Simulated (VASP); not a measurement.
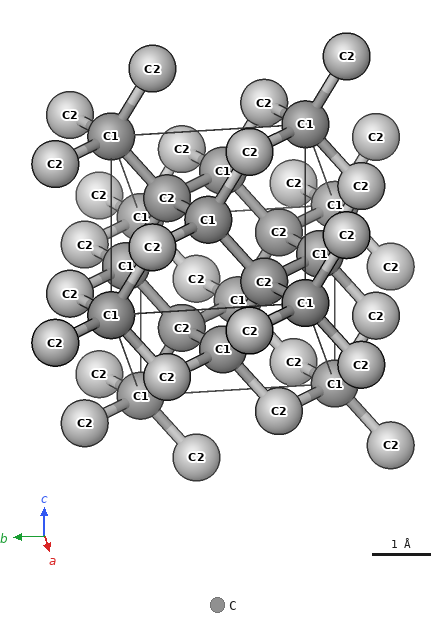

Figure 1. The input geometry (ball-and-stick view of the cell 4 times as large as that of the calculation, set on its symmetry axes, seen at an oblique angle; neighbours outside the cell are drawn fainter; atoms are numbered from 1 in the order of the input). An atom can appear more than once, as a periodic image. Near neighbours in the periodic cell (some may lie outside the picture): C has 4 C at 1.47 Å.

# Single-point calculation of C

C (2 atoms in the cell), computed with Kohn-Sham DFT of a periodic cell, LDA, VASP PAW LDA potentials, recommended, no spin polarisation (VASP 6.6.1).

The structure derives from an entry of the Crystallography Open Database.

INCAR:
```
SYSTEM = C
ALGO     = Normal         ! electronic algorithm
EDIFF    = 1E-7           ! SCF threshold, eV
ENCUT    = 350            ! plane-wave cutoff, eV
GGA      = CA             ! functional
ISIF     = 2              ! what is computed and relaxed
ISMEAR   = 0              ! smearing method
LASPH    = .True.         ! aspherical terms in the spheres
LCHARG   = .False.        ! write CHGCAR
LREAL    = .False.        ! projectors in reciprocal space
LWAVE    = .False.        ! write WAVECAR
NBANDS   = 11             ! bands
NELM     = 80             ! most SCF steps
PREC     = Accurate       ! precision mode
SIGMA    = 0.02           ! smearing width, eV
```

KPOINTS:
```
k-points
0
Gamma
  8 8 8
  0 0 0
```

POSCAR:
```
C                                       
1.0
   -0.0000000000      1.7011971065      1.7011971065
    1.7011971065      0.0000000000      1.7011971065
    1.7011971065      1.7011971065     -0.0000000000
  C             
     2
Direct
     0.0000000000000000    0.0000000000000000    0.0000000000000000
     0.2500000000000000    0.2500000000000000    0.2500000000000000
```

Run on 1 thread of AMD EPYC (Zen 3), 1656 GiB of memory available, shared host.

Command:
```bash
cat potpaw_LDA.64/C/POTCAR > POTCAR
mpirun -np 1 vasp_std > vasp.out
```

OSZICAR:
```
N       E                     dE             d eps       ncg     rms          rms(c)
DAV:   1    -0.837135057895E+01   -0.83714E+01   -0.37592E+03   697   0.525E+02
DAV:   2    -0.210629327440E+02   -0.12692E+02   -0.12272E+02   825   0.982E+01
DAV:   3    -0.211957231440E+02   -0.13279E+00   -0.13271E+00   734   0.773E+00
DAV:   4    -0.211958317826E+02   -0.10864E-03   -0.10864E-03   724   0.282E-01
DAV:   5    -0.211958318601E+02   -0.77454E-07   -0.77401E-07   722   0.659E-03    0.679E+00
DAV:   6    -0.203667115662E+02    0.82912E+00   -0.43986E-01   656   0.467E+00    0.399E+00
DAV:   7    -0.200775754602E+02    0.28914E+00   -0.52372E-01   686   0.509E+00    0.971E-01
DAV:   8    -0.200777011577E+02   -0.12570E-03   -0.10448E-02   677   0.847E-01    0.316E-02
DAV:   9    -0.200776744991E+02    0.26659E-04   -0.41321E-05   710   0.467E-02    0.193E-02
DAV:  10    -0.200776742002E+02    0.29893E-06   -0.18083E-06   695   0.111E-02    0.455E-03
DAV:  11    -0.200776739811E+02    0.21905E-06   -0.64062E-08   490   0.190E-03    0.406E-04
DAV:  12    -0.200776738340E+02    0.14712E-06   -0.20501E-09   358   0.384E-04    0.190E-04
DAV:  13    -0.200776738168E+02    0.17189E-07   -0.58385E-11   331   0.752E-05
   1 F= -.20077674E+02 E0= -.20077674E+02  d E =-.136903E-80
```

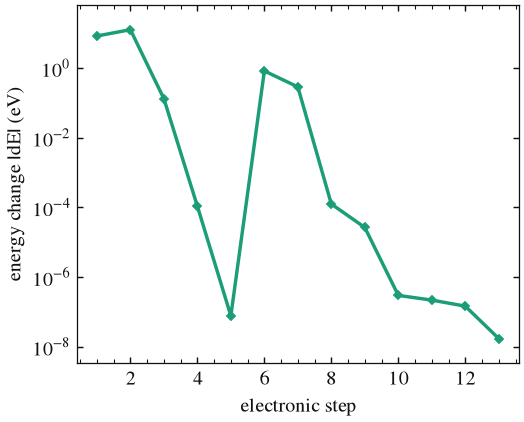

Figure 2. Convergence of the self-consistent field: energy change |dE| against the electronic step. It takes 13 electronic steps. The density is held fixed in the first few steps, and dE rises again when its update begins.

Parts of OUTCAR:
```
SYSTEM = C
   EDIFF = 1E-7
   ENCUT = 350
   GGA = CA
   ISIF = 2
   ISMEAR = 0
   LASPH = .True.
   LREAL = .False.
   NELM = 80
   PREC = Accurate

 ion  position               nearest neighbor table
   1  0.000  0.000  0.000-   2 1.47   2 1.47   2 1.47   2 1.47
   2  0.250  0.250  0.250-   1 1.47   1 1.47   1 1.47   1 1.47

  LATTYP: Found a face centered cubic cell.
 ALAT       =     3.4023942130

  Lattice vectors:

 A1 = (   0.0000000000,   1.7011971065,   1.7011971065)
 A2 = (   1.7011971065,   0.0000000000,   1.7011971065)
 A3 = (   1.7011971065,   1.7011971065,   0.0000000000)

Analysis of symmetry for initial positions (statically):
=====================================================================
 Subroutine PRICEL returns:
 Original cell was already a primitive cell.

 Routine SETGRP: Setting up the symmetry group for a
 face centered cubic supercell.

 Subroutine GETGRP returns: Found 48 space group operations
 (whereof 24 operations were pure point group operations)
 out of a pool of 48 trial point group operations.

The static configuration has the point symmetry T_d .
 The point group associated with its full space group is O_h .

Analysis of symmetry for dynamics (positions and initial velocities):
=====================================================================
 Subroutine PRICEL returns:
 Original cell was already a primitive cell.

 Routine SETGRP: Setting up the symmetry group for a
 face centered cubic supercell.

 Subroutine GETGRP returns: Found 48 space group operations
 (whereof 24 operations were pure point group operations)
 out of a pool of 48 trial point group operations.

The dynamic configuration has the point symmetry T_d .
 The point group associated with its full space group is O_h .

 Subroutine INISYM returns: Found 48 space group operations
 (whereof 24 operations are pure point group operations),
 and found     1 'primitive' translations

----------------------------------------------------------------------------------------

                                     Primitive cell

  volume of cell :       9.8468

  direct lattice vectors                    reciprocal lattice vectors
     0.000000000  1.701197107  1.701197107    -0.293910681  0.293910681  0.293910681
     1.701197107  0.000000000  1.701197107     0.293910681 -0.293910681  0.293910681
     1.701197107  1.701197107  0.000000000     0.293910681  0.293910681 -0.293910681

  length of vectors
     2.405856020  2.405856020  2.405856020     0.509068232  0.509068232  0.509068232

  position of ions in fractional coordinates (direct lattice)
     0.000000000  0.000000000  0.000000000
     0.250000000  0.250000000  0.250000000

  ion indices of the primitive-cell ions
   primitive index   ion index
                 1           1
                 2           2

----------------------------------------------------------------------------------------

 KPOINTS: k-points

Automatic generation of k-mesh.
 Grid dimensions read from file:
 generate k-points for:    8    8    8

 Generating k-lattice:

  Cartesian coordinates                     Fractional coordinates (reciprocal lattice)
    -0.036738835  0.036738835  0.036738835     0.125000000  0.000000000  0.000000000
     0.036738835 -0.036738835  0.036738835     0.000000000  0.125000000  0.000000000
     0.036738835  0.036738835 -0.036738835     0.000000000  0.000000000  0.125000000

  Length of vectors
     0.063633529  0.063633529  0.063633529

  Shift w.r.t. Gamma in fractional coordinates (k-lattice)
     0.000000000  0.000000000  0.000000000

 Subroutine IBZKPT returns following result:
 ===========================================

 Found     29 irreducible k-points:

 Following reciprocal coordinates:
            Coordinates               Weight
  0.000000  0.000000  0.000000      1.000000
  0.125000  0.000000  0.000000      8.000000
  0.250000  0.000000  0.000000      8.000000
  0.375000  0.000000  0.000000      8.000000
  0.500000  0.000000  0.000000      4.000000
  0.125000  0.125000  0.000000      6.000000
  0.250000  0.125000  0.000000     24.000000
  0.375000  0.125000  0.000000     24.000000
  0.500000  0.125000  0.000000     24.000000
 -0.375000  0.125000  0.000000     24.000000
 -0.250000  0.125000  0.000000     24.000000
 -0.125000  0.125000  0.000000     12.000000
  0.250000  0.250000  0.000000      6.000000
  0.375000  0.250000  0.000000     24.000000
  0.500000  0.250000  0.000000     24.000000
 -0.375000  0.250000  0.000000     24.000000
 -0.250000  0.250000  0.000000     12.000000
  0.375000  0.375000  0.000000      6.000000
  0.500000  0.375000  0.000000     24.000000
 -0.375000  0.375000  0.000000     12.000000
  0.500000  0.500000  0.000000      3.000000
  0.375000  0.250000  0.125000     24.000000
  0.500000  0.250000  0.125000     48.000000
 -0.375000  0.250000  0.125000     24.000000
 [... further k-points ...]
   k-points           NKPTS =     29   k-points in BZ     NKDIM =     29   number of bands    NBANDS=     11
   number of dos      NEDOS =    301   number of ions     NIONS =      2
   total plane-waves  NPLWV =   4096
   dimension x,y,z NGX =    16 NGY =   16 NGZ =   16
   dimension x,y,z NGXF=    32 NGYF=   32 NGZF=   32
   ions per type =               2
   NGX,Y,Z   is equivalent  to a cutoff of  11.06, 11.06, 11.06 a.u.
   NGXF,Y,Z  is equivalent  to a cutoff of  22.11, 22.11, 22.11 a.u.
 SYSTEM =  C
   PREC   = accura    normal or accurate (medium, high low for compatibility)
   ISTART =      0    job   : 0-new  1-cont  2-samecut
   ICHARG =      2    charge: 1-file 2-atom 10-const
   ISPIN  =      1    spin polarized calculation?
   LNONCOLLINEAR =      F non collinear calculations
   LSORBIT =      F    spin-orbit coupling
   LASPH  =      T    aspherical Exc in radial PAW
   ENCUT  =  350.0 eV  25.72 Ry    5.07 a.u.   3.67  3.67  3.67*2*pi/ulx,y,z
   NELM   =     80;   NELMIN=  2; NELMDL= -5     # of ELM steps
   EDIFF  = 0.1E-06   stopping-criterion for ELM
   LREAL  =      F    real-space projection
   EDIFFG = 0.1E-05   stopping-criterion for IOM
   NSW    =      0    number of steps for IOM
   IBRION =     -1    ionic relax: 0-MD 1-quasi-New 2-CG
   NFREE  =      0    steps in history (QN), initial steepest desc. (CG)
   ISIF   =      2    stress and relaxation
   ISYM   =      2    0-nonsym 1-usesym 2-fastsym
   POTIM  = 0.5000    time-step for ionic-motion
   TEBEG  =    0.0;   TEEND  =   0.0 temperature during run
   PSTRESS=    0.0 pullay stress
   NELECT =       8.0000    total number of electrons
   NUPDOWN=      -1.0000    fix difference up-down
   EMIN   =  10.00;   EMAX   =-10.00  energy-range for DOS
   EFERMI =   0.00;   METHOD = LEGACY
   ISMEAR =     0;   SIGMA  =   0.02  broadening in eV -4-tet -1-fermi 0-gaus
   EFERMI_NEDOS =   21; number of points for ismear=-14 and -15
   IALGO  =     38    algorithm
   IMIX   =      4    mixing-type and parameters
     AMIX     =   0.40;   BMIX     =  1.00
     AMIX_MAG =   1.60;   BMIX_MAG =  1.00
  volume/ion in A,a.u.               =       4.92        33.22
  Fermi-wavevector in a.u.,A,eV,Ry     =   1.527590  2.886727 31.749627  2.333532
  Thomas-Fermi vector in A             =   2.635465
   LORBIT       =      0    0 simple, 1 ext, 2 COOP (PROOUT), +10 PAW based schemes
   GGA     = CA    functional components
   LHFCALC =     F    Hartree Fock is set to
   AEXX    =    0.0000 exact exchange contribution
   IVDW    =     0    specifies the selected vdW correction
   LEPSILON=     F    determine dielectric tensor
   LRPA    =     F    only Hartree local field effects (RPA)
 non-spin polarized calculation
 Gauss-broadening in eV      SIGMA  =   0.02
  energy-cutoff  :      350.00
  volume of cell :        9.85
 maximum number of plane-waves:       156
   NGX =  7   NGY =  7   NGZ =  7

 number of electron       8.0000003 magnetization

 Free energy of the ion-electron system (eV)
  ---------------------------------------------------
  ext. energy  EPLUGINS =         0.00000000
  ---------------------------------------------------
  free energy    TOTEN  =       -20.07767382 eV

  energy without entropy =      -20.07767382  energy(sigma->0) =      -20.07767382

 E-fermi :  12.2233     XC(G=0): -14.1979     alpha+bet :-20.7044

 val. band max:       11.9575026272   @ k =   0.0000   0.0000   0.0000
 cond. band min:      16.3722442184   @ k =   0.3750   0.3750   0.0000
 fundamental gap:      4.4147415912
 Fermi energy:        12.2232622650

 k-point     1 :       0.0000    0.0000    0.0000
  band No.  band energies     occupation
      1     -11.4000      2.00000
      2      11.9575      2.00000
      3      11.9575      2.00000
      4      11.9575      2.00000
      5      17.9233      0.00000
      6      17.9233      0.00000
      7      17.9233      0.00000
      8      28.8222      0.00000
      9      32.8842      0.00000
     10      40.2249      0.00000
     11      40.2249      0.00000

 k-point     2 :       0.1250    0.0000    0.0000
  band No.  band energies     occupation
      1     -10.9264      2.00000
      2       9.2382      2.00000
      3      11.1601      2.00000
      4      11.1601      2.00000
      5      18.8766      0.00000
      6      18.8766      0.00000
      7      19.5363      0.00000
      8      28.8260      0.00000
      9      33.5499      0.00000
     10      36.6063      0.00000
     11      36.6063      0.00000

 k-point     3 :       0.2500    0.0000    0.0000
  band No.  band energies     occupation
      1      -9.5150      2.00000
      2       4.6617      2.00000
      3       9.9152      2.00000
      4       9.9152      2.00000
      5      20.3570      0.00000
      6      20.3570      0.00000
      7      21.4749      0.00000
      8      28.8469      0.00000
      9      34.4807      0.00000
     10      35.4674      0.00000
     11      35.4674      0.00000

 k-point     4 :       0.3750    0.0000    0.0000
  band No.  band energies     occupation
      1      -7.2107      2.00000
      2       0.1601      2.00000
      3       9.0402      2.00000
      4       9.0402      2.00000
      5      20.9277      0.00000
      6      20.9277      0.00000
      7      22.5734      0.00000
      8      28.7745      0.00000
      9      35.1874      0.00000
     10      37.5182      0.00000
     11      37.5182      0.00000

 k-point     5 :       0.5000    0.0000    0.0000
  band No.  band energies     occupation
      1      -4.6987      2.00000
      2      -3.1226      2.00000
      3       8.7323      2.00000
      4       8.7323      2.00000
      5      20.9419      0.00000
      6      20.9419      0.00000
      7      22.9289      0.00000
      8      28.6081      0.00000
      9      35.8337      0.00000
     10      38.8601      0.00000
     11      39.9166      0.00000

 [... the levels of 18 k-points are left out ...]

 k-point    24 :      -0.3750    0.2500    0.1250
  band No.  band energies     occupation
      1      -3.6169      2.00000
      2      -1.9186      2.00000
      3       4.9958      2.00000
      4       6.5200      2.00000
      5      20.5772      0.00000
      6      22.6015      0.00000
      7      27.1018      0.00000
      8      28.5641      0.00000
      9      31.4110      0.00000
     10      38.6895      0.00000
     11      40.3696      0.00000

 [... further k-points ...]

------------------------ aborting loop because EDIFF is reached ----------------------------------------

  FORCE on cell =-STRESS in cart. coord.  units (eV):
  Direction    XX          YY          ZZ          XY          YZ          ZX
  --------------------------------------------------------------------------------------
  -------------------------------------------------------------------------------------
  Total        3.4415234      3.4415234      3.4415234     -0.0000000      0.0000000      0.0000000
  in kB      559.9734177    559.9734177    559.9734177     -0.0000000      0.0000000      0.0000000
  external PRESSURE =     559.9734177 kB  Pullay stress =       0.0000000 kB

 VOLUME and BASIS-vectors are now :
 -----------------------------------------------------------------------------
  energy-cutoff  :      350.00
  volume of cell :        9.85
      direct lattice vectors                 reciprocal lattice vectors
     0.000000000  1.701197107  1.701197107    -0.293910681  0.293910681  0.293910681
     1.701197107  0.000000000  1.701197107     0.293910681 -0.293910681  0.293910681
     1.701197107  1.701197107  0.000000000     0.293910681  0.293910681 -0.293910681

 POSITION                                       TOTAL-FORCE (eV/Angst)
 -----------------------------------------------------------------------------------
      0.00000      0.00000      0.00000         0.000000      0.000000      0.000000
      0.85060      0.85060      0.85060        -0.000000     -0.000000     -0.000000
 -----------------------------------------------------------------------------------
    total drift:                                0.000000      0.000000      0.000000

  FREE ENERGIE OF THE ION-ELECTRON SYSTEM (eV)
  ---------------------------------------------------
  free  energy   TOTEN  =       -20.0776738168 eV

  energy  without entropy=      -20.0776738168  energy(sigma->0) =      -20.07767382
```

CONTCAR:
```
C
   1.00000000000000
     0.0000000000000000    1.7011971065000000    1.7011971065000000
     1.7011971065000000    0.0000000000000000    1.7011971065000000
     1.7011971065000000    1.7011971065000000    0.0000000000000000
  C
     2
Direct
     0.0000000000000000    0.0000000000000000    0.0000000000000000
     0.2500000000000000    0.2500000000000000    0.2500000000000000

  0.00000000E+00  0.00000000E+00  0.00000000E+00
  0.00000000E+00  0.00000000E+00  0.00000000E+00
```

Key numbers:

| quantity | value |
| --- | --- |
| outcome | converged |
| space group (tolerance 0.01 Å) | Fd-3m (227) |
| electrons treated | 8 |
| free energy | −20.0777 eV |
| gap on the k-point mesh | 4.41 eV |
| pressure | 56.00 GPa |
| largest force (length of the vector) | under 0.001 eV/Å |
| wall time | 2.6 s |
| peak memory | 0.07 GiB |

The cell is under a pressure of 56 GPa at this level, so it is not at its equilibrium volume.

Refining the calculation:

A setting needs another look in the VASP run above. ENCUT = 350 eV lies below the default cutoff (ENMAX) of the C potential. An incomplete basis shows most in the stress, where it acts as a false pressure (Pulay stress), and so also in a relaxed cell. The usual choice for stresses is about 1.3 times the largest ENMAX.

The run was repeated with this line in the INCAR, and nothing else changed:

```
ENCUT = 520
```

|  | first run | second run |
| --- | --- | --- |
| pressure (GPa) | 56.00 | 66.26 |
| gap on the k mesh (eV) | 4.41 | 4.45 |

With the change the pressure rises by 10.26 GPa. As far as this setting goes, the second run's values are the better ones. The other settings and the input cell are as before, and weren't tested.

Both runs used VASP 6.6.1, the later one in a build with local bug fixes that don't change this comparison. The second took 1.7 s on one core of an Intel Xeon 6975P-C, on a shared host.
